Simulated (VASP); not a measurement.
# PtSe2 (Sudovikovite): the relaxed cell at several levels, part 2 of 4

How close do the usual functionals, with and without dispersion, come to the cell of PtSe2 (Sudovikovite)? The start is a cell from a database of measured crystal structures.

VASP 6.6.1, plane waves and PAW; the level of theory is named at each step.

So far. Step 2 (Relaxation with LDA): It ends with a largest force of 0.004 eV/Å and a pressure of -0.01 GPa. The volume lies -4.3 % from that of the database's start, which holds the thermal and zero-point expansion of its experiment. LDA is known to overbind.

The database entry behind the starting cell has ideal inner coordinates that were not refined, so it need not match the best structure at ambient conditions.

### 3. Relaxation with PBEsol

This step: PBEsol; plane waves and PAW (Pt, Se) (VASP 6.6.1).

PBEsol restores the gradient expansion of exchange and is tuned for the cells of solids.

INCAR reads:

```
SYSTEM = PtSe2
PREC = Accurate
ENCUT = 520
EDIFF = 1E-06
NELM = 100
ISMEAR = -1
SIGMA = 0.05
LREAL = .FALSE.
ALGO = Normal
GGA = PS
NBANDS = 17
LORBIT = 11
LWAVE = .FALSE.
LCHARG = .FALSE.
KPAR = 4
IBRION = 2
NSW = 60
ISIF = 3
EDIFFG = -0.01
```

POSCAR reads:

```
PtSe2
1.0
    3.7240000000      0.0000000000      0.0000000000
   -1.8620000000      3.2250786037      0.0000000000
    0.0000000000      0.0000000000      5.0620000000
Pt Se
1 2
Direct
    0.0000000000      0.0000000000      0.0000000000
    0.3333333333      0.6666666667      0.2500000000
    0.6666666667      0.3333333333      0.7500000000
```

KPOINTS reads:

```
Automatic mesh
0
Gamma
7 7 5
0 0 0
```

Potentials, in the order of the species: Pt and Se (PBE family, release 64).

Run with:

```bash
mpirun -np 4 vasp_std
```

Output:

```text
[banner, memory and clock lines left out]
running    4 mpi-ranks, on    1 nodes
 distrk:  each k-point on    1 cores,    4 groups
 distr:  one band on    1 cores,    1 groups

 POSCAR found type information on POSCAR PtSe
 POSCAR found :  2 types and       3 ions
 [... a notice as in an earlier step ...]

 LDA part: xc-table for (Slater+PW92), standard interpolation
 POSCAR, INCAR and KPOINTS ok, starting setup
 FFT: planning ... GRIDC
 FFT: planning ... GRID_SOFT
 FFT: planning ... GRID
 WAVECAR not read
 entering main loop
       N       E                     dE             d eps       ncg     rms          rms(c)
DAV:   1     0.110132545796E+03    0.11013E+03   -0.99672E+03  1104   0.113E+03
DAV:   2    -0.119306474789E+02   -0.12206E+03   -0.11868E+03  1406   0.221E+02
DAV:   3    -0.167225278648E+02   -0.47919E+01   -0.47612E+01  1272   0.444E+01
DAV:   4    -0.167590638354E+02   -0.36536E-01   -0.36521E-01  1432   0.419E+00
DAV:   5    -0.167594273985E+02   -0.36356E-03   -0.36355E-03  1359   0.391E-01    0.133E+01
DAV:   6    -0.161255077320E+02    0.63392E+00   -0.47853E+00  1114   0.201E+01    0.794E+00
DAV:   7    -0.159086035631E+02    0.21690E+00   -0.93005E-01  1119   0.971E+00    0.394E+00
DAV:   8    -0.158825103701E+02    0.26093E-01   -0.59872E-02  1176   0.177E+00    0.840E-01
DAV:   9    -0.158796188239E+02    0.28915E-02   -0.72723E-03  1221   0.826E-01    0.199E-01
DAV:  10    -0.158796724719E+02   -0.53648E-04   -0.11060E-03  1293   0.215E-01    0.394E-02
DAV:  11    -0.158796687976E+02    0.36743E-05   -0.51349E-05  1408   0.619E-02    0.249E-02
DAV:  12    -0.158796683850E+02    0.41260E-06   -0.52430E-06  1190   0.161E-02
   1 F= -.15879668E+02 E0= -.15876107E+02  d E =-.158797E+02
 curvature:   0.00 expect dE= 0.000E+00 dE for cont linesearch  0.000E+00
 trial: gam= 0.00000 g(F)=  0.133E-01 g(S)=  0.381E-01 ort = 0.000E+00 (trialstep = 0.100E+01)
 search vector abs. value=  0.515E-01
 bond charge predicted
       N       E                     dE             d eps       ncg     rms          rms(c)
DAV:   1    -0.161015944839E+02   -0.22193E+00   -0.52131E+00  1114   0.182E+01    0.309E+00
DAV:   2    -0.159238131368E+02    0.17778E+00   -0.10103E+00  1124   0.102E+01    0.222E+00
DAV:   3    -0.158745360083E+02    0.49277E-01   -0.10788E-01  1134   0.331E+00    0.104E+00
DAV:   4    -0.158644015565E+02    0.10134E-01   -0.45413E-02  1140   0.122E+00    0.328E-01
DAV:   5    -0.158645247042E+02   -0.12315E-03   -0.10492E-03  1168   0.231E-01    0.191E-01
DAV:   6    -0.158645253444E+02   -0.64023E-06   -0.25010E-04  1369   0.120E-01    0.136E-02
DAV:   7    -0.158645260124E+02   -0.66799E-06   -0.10168E-05  1249   0.223E-02    0.771E-03
DAV:   8    -0.158645264421E+02   -0.42968E-06   -0.66900E-07   949   0.582E-03
   2 F= -.15864526E+02 E0= -.15861066E+02  d E =0.151419E-01
[... from here on, the cycles between the ionic steps are left out ...]
   3 F= -.15889154E+02 E0= -.15885629E+02  d E =-.948603E-02
   4 F= -.15891466E+02 E0= -.15887989E+02  d E =-.231152E-02
   5 F= -.15897337E+02 E0= -.15893958E+02  d E =-.818286E-02
   6 F= -.15902015E+02 E0= -.15898545E+02  d E =-.128608E-01
   7 F= -.15902084E+02 E0= -.15898640E+02  d E =-.129300E-01
   8 F= -.15901398E+02 E0= -.15897851E+02  d E =0.686767E-03
   9 F= -.15902320E+02 E0= -.15898839E+02  d E =-.235638E-03
  10 F= -.15902291E+02 E0= -.15898689E+02  d E =0.291548E-04
 trial-energy change:    0.000029  1 .order    0.000014   -0.000861    0.000890
 step:   0.9563(harm=  0.9820)  dis= 0.00127  next Energy=   -15.902525 (dE=-0.205E-03)
 bond charge predicted
       N       E                     dE             d eps       ncg     rms          rms(c)
DAV:   1    -0.159044775028E+02   -0.21864E-02   -0.70975E-02  1113   0.182E+00    0.227E-01
DAV:   2    -0.159029313252E+02    0.15462E-02   -0.66657E-03  1143   0.772E-01    0.139E-01
DAV:   3    -0.159026167834E+02    0.31454E-03   -0.77154E-04  1238   0.268E-01    0.554E-02
DAV:   4    -0.159025286111E+02    0.88172E-04   -0.36830E-04  1154   0.114E-01    0.204E-02
DAV:   5    -0.159025274124E+02    0.11987E-05   -0.19976E-05  1192   0.319E-02    0.122E-02
DAV:   6    -0.159025270058E+02    0.40666E-06   -0.21781E-06   977   0.111E-02
  11 F= -.15902527E+02 E0= -.15898985E+02  d E =-.206964E-03
 curvature:  -0.97 expect dE=-0.163E-05 dE for cont linesearch -0.246E-07
 trial: gam=-0.03329 g(F)=  0.761E-06 g(S)=  0.914E-06 ort =-0.465E-05 (trialstep = 0.179E+01)
 search vector abs. value=  0.293E-05
 reached required accuracy - stopping structural energy minimisation
```

Run time: 89 s. Hardware: 4 MPI ranks of AMD EPYC 7R43, shared host; peak memory 0.73 GiB.

From OUTCAR (step 3):

```text
The static configuration has the point symmetry D_3d.

 Found     32 irreducible k-points:

   NELECT =      22.0000    total number of electrons

 E-fermi :   6.5682

 k-point     1 :       0.0000    0.0000    0.0000
  band No.  band energies     occupation
    ...
      6       2.7180      2.00000
      7       2.7180      2.00000
      8       4.0873      2.00000
      9       5.5470      2.00000
     10       5.5470      2.00000
     11       7.2981      0.00000
     12       7.7427      0.00000
     13       7.7427      0.00000
     14       9.8367      0.00000
     15      10.6159      0.00000
    ...

 k-point     2 :       0.1429   -0.0000    0.0000
  band No.  band energies     occupation
    ...
      7       2.5735      2.00000
      8       3.6115      2.00000
      9       4.8907      2.00000
     10       5.2328      2.00000
     11       6.2209      1.99808
     12       7.9726      0.00000
     13       8.1035      0.00000
     14      11.0373      0.00000
     15      11.7383      0.00000
     16      13.2721      0.00000
    ...

  Total       -0.0052835     -0.0052835      0.0010110      0.0000000      0.0000000      0.0000000
  in kB       -0.1421339     -0.1421339      0.0271978      0.0000000      0.0000000      0.0000000
  external PRESSURE =      -0.0856900 kB  Pullay stress =       0.0000000 kB

  energy-cutoff  :      520.00
  volume of cell :       59.56
      direct lattice vectors                 reciprocal lattice vectors
     3.758053646  0.000000000  0.000000000     0.266095190  0.153630130 -0.000000000
    -1.879026823  3.254569926  0.000000000    -0.000000000  0.307260259 -0.000000000
    -0.000000000  0.000000000  4.869474507    -0.000000000 -0.000000000  0.205360968

 POSITION                                       TOTAL-FORCE (eV/Angst)
 -----------------------------------------------------------------------------------
      0.00000      0.00000      0.00000         0.000000      0.000000      0.000000
     -0.00000      2.16971      1.27250         0.000000     -0.000000     -0.002809
      1.87903      1.08486      3.59698        -0.000000      0.000000      0.002809
 -----------------------------------------------------------------------------------
    total drift:                               -0.000000      0.000000     -0.000000

  FREE ENERGIE OF THE ION-ELECTRON SYSTEM (eV)
  ---------------------------------------------------
  free  energy   TOTEN  =       -15.9025270058 eV

  energy  without entropy=      -15.8954428873  energy(sigma->0) =      -15.89898495

 total charge
# of ion       s       p       d       tot
------------------------------------------
    1        0.674   0.685   8.036   9.395
    2        1.489   2.207   0.071   3.767
    3        1.489   2.207   0.071   3.767
--------------------------------------------------
tot          3.652   5.100   8.178  16.930

[... 8 parts as in an earlier step ...]

[... 5 further parts left out ...]
```

CONTCAR:

```
PtSe2
   1.00000000000000
     3.7580536460989564    0.0000000000000000    0.0000000000000000
    -1.8790268230494782    3.2545699263133656    0.0000000000000001
    -0.0000000000000000    0.0000000000000002    4.8694745073486461
  Pt              Se
     1     2
Direct
     0.0000000000000000    0.0000000000000000    0.0000000000000000
     0.3333333332999970    0.6666666667000030    0.2613213525086325
     0.6666666667000030    0.3333333332999970    0.7386786474913677
```

The bonds form layers, held to each other by dispersion, which PBEsol lacks, so the spacing between them is unreliable. The PAW data sets were made with PBE, which is usual practice but a small mismatch for other functionals.

Step by step:

| step | energy less that of the first step (eV) | largest force (eV/Å) | pressure (GPa) | volume (Å³) |
| --- | --- | --- | --- | --- |
| 1 | 0.0000 | 0.3719 | 2.23 | 60.80 |
| 2 | 0.0151 | 0.2807 | -4.12 | 63.31 |
| 3 | -0.0095 | 0.1091 | -0.35 | 61.74 |
| 4 | -0.0118 | 0.0988 | -0.34 | 61.50 |
| 5 | -0.0177 | 0.0632 | -0.21 | 60.80 |
| 6 | -0.0223 | 0.0315 | 0.23 | 59.40 |
| 7 | -0.0224 | 0.0181 | 0.18 | 59.56 |
| 8 | -0.0217 | 0.0830 | -0.86 | 59.85 |
| 9 | -0.0227 | 0.0407 | -0.18 | 59.66 |
| 10 | -0.0226 | 0.0375 | 0.19 | 59.45 |
| 11 | -0.0229 | 0.0028 | -0.01 | 59.56 |

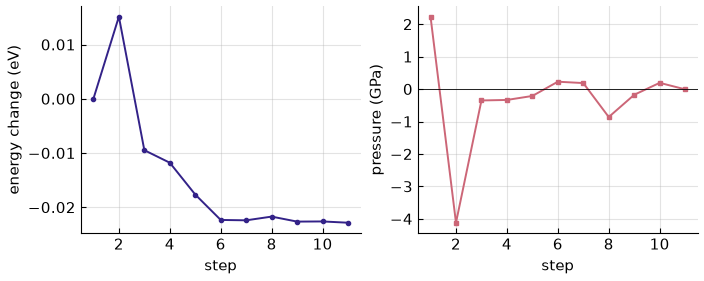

Energy and pressure along the relaxation.

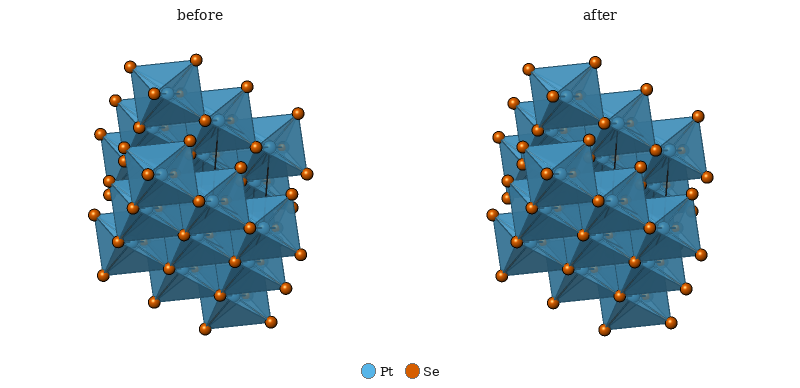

The structure before and after the relaxation, drawn at the same scale.

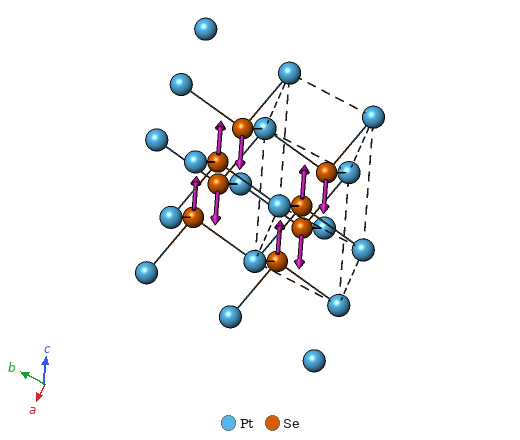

Displacements in the relaxation, exaggerated, measured against the changing cell; the longest in the cell stands for 0.06 Å. Bonds to atoms that aren't drawn are left out. 2×2×1 cells are drawn. Some periodic images of atoms are drawn too.

| conventional cell, symmetrised | before | after | change |
| --- | --- | --- | --- |
| a (Å) | 3.724 | 3.758 | +0.9 % |
| b (Å) | 3.724 | 3.758 | +0.9 % |
| c (Å) | 5.062 | 4.869 | -3.8 % |
| volume (Å³/atom) | 20.27 | 19.85 | -2.0 % |

The atoms that moved most (Å, as changes of fractional coordinates times the final cell):

| atom | dx | dy | dz | length |
| --- | --- | --- | --- | --- |
| Se2 | 0.000 | 0.000 | 0.055 | 0.055 |
| Se3 | 0.000 | 0.000 | -0.055 | 0.055 |

Final coordinates:

```xyz
3
Lattice="3.7581 0.0000 0.0000 -1.8790 3.2546 0.0000 0.0000 0.0000 4.8695" Properties=species:S:1:pos:R:3 pbc="T T T"
Pt    0.0000    0.0000    0.0000
Se    0.0000    2.1697    1.2725
Se    1.8790    1.0849    3.5970
```

This step gave:

* free energy (TOTEN): -15.90 eV
* energy at zero smearing: -15.90 eV
* Fermi energy: 6.568 eV
* pressure: -0.008569 GPa
* SCF cycles over all ionic steps: 81

It ends at 19.85 Å³/atom, -2.0 % from the start, with -0.01 GPa left.

### 4. Relaxation with PBE

This step: PBE; plane waves and PAW (Pt, Se) (VASP 6.6.1).

PBE, the usual starting point, adds the gradient of the density.

INCAR: that of step 3 with these lines changed.

```diff
@@ -9,3 +9,3 @@
 ALGO = Normal
-GGA = PS
+GGA = PE
 NBANDS = 17
```

POSCAR is that of step 3.

KPOINTS is that of step 3.

Run with:

```bash
mpirun -np 4 vasp_std
```

Output:

```text
[banner, memory and clock lines left out]
running    4 mpi-ranks, on    1 nodes
[...]
LDA part: xc-table for (Slater+PW92), standard interpolation
 POSCAR, INCAR and KPOINTS ok, starting setup
[...]
entering main loop
       N       E                     dE             d eps       ncg     rms          rms(c)
DAV:   1     0.112297279327E+03    0.11230E+03   -0.99774E+03  1104   0.113E+03
DAV:   2    -0.101535303383E+02   -0.12245E+03   -0.11907E+03  1406   0.222E+02
DAV:   3    -0.149427193836E+02   -0.47892E+01   -0.47594E+01  1280   0.445E+01
DAV:   4    -0.149787062149E+02   -0.35987E-01   -0.35974E-01  1433   0.418E+00
[...]
DAV:  11    -0.141776629674E+02   -0.68718E-06   -0.52405E-05  1410   0.667E-02    0.256E-02
DAV:  12    -0.141776633483E+02   -0.38089E-06   -0.10418E-05  1195   0.238E-02    0.297E-03
DAV:  13    -0.141776636973E+02   -0.34903E-06   -0.77816E-07   913   0.598E-03
   1 F= -.14177664E+02 E0= -.14174076E+02  d E =-.141777E+02
[... from here on, the cycles between the ionic steps are left out ...]
   2 F= -.14077779E+02 E0= -.14074201E+02  d E =0.998844E-01
   3 F= -.14251835E+02 E0= -.14248249E+02  d E =-.741714E-01
   5 F= -.14252704E+02 E0= -.14249100E+02  d E =-.824737E-03
   7 F= -.14258004E+02 E0= -.14254773E+02  d E =-.612406E-02
   9 F= -.14261756E+02 E0= -.14259952E+02  d E =-.836452E-03
  11 F= -.14268376E+02 E0= -.14267330E+02  d E =-.745692E-02
  13 F= -.14280606E+02 E0= -.14280565E+02  d E =-.196866E-01
  15 F= -.14282143E+02 E0= -.14282100E+02  d E =-.178172E-02
  17 F= -.14282353E+02 E0= -.14282319E+02  d E =-.199171E-02
  19 F= -.14283958E+02 E0= -.14283929E+02  d E =-.160520E-02
  21 F= -.14284461E+02 E0= -.14284437E+02  d E =-.210850E-02
  23 F= -.14284716E+02 E0= -.14284692E+02  d E =-.255077E-03
  25 F= -.14284936E+02 E0= -.14284917E+02  d E =-.219643E-03
  27 F= -.14284973E+02 E0= -.14284955E+02  d E =-.369825E-04
  28 F= -.14285028E+02 E0= -.14285010E+02  d E =-.551129E-04
[...]
trial-energy change:   -0.000055  1 .order   -0.000050   -0.000053   -0.000047
 step:   4.8350(harm= 10.6733)  dis= 0.00594  next Energy=   -14.285208 (dE=-0.235E-03)
 reached required accuracy - stopping structural energy minimisation
```

It took 3.9 min on 4 MPI ranks; peak memory 0.75 GiB.

Parts of OUTCAR (step 4):

```text
  Total        0.0236550      0.0236550      0.0207297      0.0000000      0.0000000      0.0000000
  in kB        0.5042550      0.5042550      0.4418953      0.0000000      0.0000000      0.0000000
  external PRESSURE =       0.4834685 kB  Pullay stress =       0.0000000 kB

 POSITION                                       TOTAL-FORCE (eV/Angst)
 -----------------------------------------------------------------------------------
      0.00000      0.00000      0.00000        -0.000000     -0.000000      0.000000
     -0.00000      2.16722      1.30542        -0.000000      0.000000     -0.008365
      1.87687      1.08361      4.85378         0.000000     -0.000000      0.008365
 -----------------------------------------------------------------------------------
    total drift:                               -0.000000     -0.000000     -0.000000

  FREE ENERGIE OF THE ION-ELECTRON SYSTEM (eV)
  ---------------------------------------------------
  free  energy   TOTEN  =       -14.2850281571 eV

  energy  without entropy=      -14.2849914990  energy(sigma->0) =      -14.28500983

[... 2 parts as in an earlier step ...]

[... 2 further parts left out ...]
[key lines of the parts left out:]
E-fermi :   4.0456
```

The gap is read on the k-mesh alone, so it is an upper bound where the band edges lie off the mesh. The bonds form layers, held to each other by dispersion, which PBE lacks, so the spacing between them is unreliable. After so large a change of volume the plane waves of the start cell no longer fit, so the final stress carries a basis-set error.

Relaxation path (22 of 28):

| step | energy less that of the first step (eV) | largest force (eV/Å) | pressure (GPa) | volume (Å³) |
| --- | --- | --- | --- | --- |
| 1 | 0.0000 | 0.6172 | 7.31 | 60.80 |
| 2 | 0.0999 | 0.9513 | -8.21 | 69.30 |
| 4 | -0.0742 | 0.0850 | 0.12 | 63.87 |
| 5 | -0.0750 | 0.0750 | 0.09 | 64.01 |
| 6 | -0.0772 | 0.0486 | 0.06 | 64.43 |
| 7 | -0.0803 | 0.0003 | 0.04 | 65.28 |
| 9 | -0.0841 | 0.0937 | 0.08 | 67.14 |
| 10 | -0.0865 | 0.0681 | -0.03 | 67.59 |
| 11 | -0.0907 | 0.0185 | -0.21 | 68.49 |
| 13 | -0.1029 | 0.1862 | -0.71 | 73.72 |
| 14 | -0.1027 | 0.1550 | -0.66 | 72.88 |
| 15 | -0.1045 | 0.0990 | -0.11 | 73.20 |
| 16 | -0.1047 | 0.0756 | 0.11 | 73.33 |
| 18 | -0.1052 | 0.0576 | 0.16 | 73.50 |
| 19 | -0.1063 | 0.0148 | 0.22 | 73.96 |
| 20 | -0.1066 | 0.0735 | 0.35 | 74.89 |
| 22 | -0.1067 | 0.0319 | -0.37 | 75.36 |
| 23 | -0.1071 | 0.0074 | -0.02 | 74.94 |
| 24 | -0.1072 | 0.0017 | -0.04 | 74.98 |
| 25 | -0.1073 | 0.0266 | -0.05 | 75.11 |
| 27 | -0.1073 | 0.0119 | 0.05 | 75.08 |
| 28 | -0.1074 | 0.0084 | 0.05 | 75.16 |

| cell as run | before | after | change |
| --- | --- | --- | --- |
| a (Å) | 3.724 | 3.754 | +0.8 % |
| b (Å) | 3.724 | 3.754 | +0.8 % |
| c (Å) | 5.062 | 6.159 | +21.7 % |
| volume (Å³/atom) | 20.27 | 25.05 | +23.6 % |

The atoms that moved most (Å, as changes of fractional coordinates times the final cell):

| atom | dx | dy | dz | length |
| --- | --- | --- | --- | --- |
| Se3 | 0.000 | 0.000 | 0.234 | 0.234 |
| Se2 | 0.000 | 0.000 | -0.234 | 0.234 |

Final coordinates:

```
Pt Se
1.0
     3.75374    0.00000    0.00000
    -1.87687    3.25084    0.00000
     0.00000    0.00000    6.15920
Pt Se
1 2
Cartesian
  0.0000 0.0000 0.0000
  0.0000 2.1672 1.3054
  1.8769 1.0836 4.8538
```

It ends at 25.05 Å³/atom, +23.6 % from the start, with 0.05 GPa left. That is far more than a functional's usual error.

### Correction: LASPH was left off

The input of the cell relaxation in step 4 doesn't set LASPH, which is off by default. Inside the PAW spheres, exchange and correlation then miss part of what the density's non-spherical shape contributes. That usually matters most for d and f shells, such as those of Pt, and VASP doesn't warn of it.

The rerun turns LASPH on. Its thresholds are tighter too, and the first input is also run with tightened thresholds, to tell their effect from the setting's. Changes to INCAR:

```diff
-EDIFF = 1E-06
+EDIFF = 1E-08
-NELM = 100
+NELM = 300
-NSW = 60
+NSW = 200
-EDIFFG = -0.01
+EDIFFG = -0.0035
+LASPH = .TRUE.
```

Started by `mpirun -np 4 vasp_std`, it ends with:

```text
DAV:   7    -0.142991891371E+02   -0.46243E-07   -0.19955E-08  1078   0.963E-04    0.466E-04
DAV:   8    -0.142991891660E+02   -0.28994E-07   -0.13140E-08   903   0.723E-04    0.128E-04
DAV:   9    -0.142991891672E+02   -0.11526E-08   -0.96968E-10   737   0.217E-04
  44 F= -.14299189E+02 E0= -.14299183E+02  d E =-.414117E-03
 curvature:  -0.99 expect dE=-0.258E-05 dE for cont linesearch -0.171E-14
 trial: gam= 0.00683 g(F)=  0.775E-06 g(S)=  0.182E-05 ort = 0.845E-09 (trialstep = 0.494E+00)
 search vector abs. value=  0.262E-05
 reached required accuracy - stopping structural energy minimisation
```

The runs of the test:

| run | LASPH | volume (Å³/atom) | lattice constant a (Å) | lattice constant c (Å) | wall time |
| --- | --- | --- | --- | --- | --- |
| first run | off | 25.053 | 3.754 | 6.159 | 3.9 min |
| tighter thresholds | off | 25.800 | 3.753 | 6.346 | 4.5 min |
| rerun | on | 25.733 | 3.753 | 6.330 | 4.1 min |

The first run was on 4 MPI ranks of AMD EPYC 7R43 (Zen 3), shared host. The new runs used another build of VASP 6.6.1, on 4 MPI ranks of AMD EPYC (Zen 3) in a virtual machine, shared host.

Other runs of this study shared this setting, and were rerun too:

| run | quantity | first | rerun | wall time, on various hosts |
| --- | --- | --- | --- | --- |
| PBEsol cell relaxation (step 3) | volume (Å³/atom) | 19.853 | 19.859 | 89 s (4 ranks) → 53 s (4 ranks) |
|  | lattice constant c (Å) | 4.869 | 4.873 |  |

The lattice constant c goes from 6.159 to 6.330 Å (+2.8 %). The second row already has most of that change, so it comes mainly from how the first run was converged. These values supersede the first ones. Other numbers and conclusions above still rest on the first settings, and may be off too.

[end of part 2 of 4]

[Lines on the potential files, build, host, timing and source positions are cut from VASP's logs without a mark.]

[Logs are printed without paths, hosts, clocks, repeated set-up lines and the standing remarks that a program may print on its own settings, such as how far it seeks lower states.]

[Hosts, paths, dates, database ids (printed as entryN), source tags and the programs' standing remarks are cut or masked in the printed files.]

[Measured values are set beside computed ones only where the two were judged alike; some that the calculation misses by far are left out.]
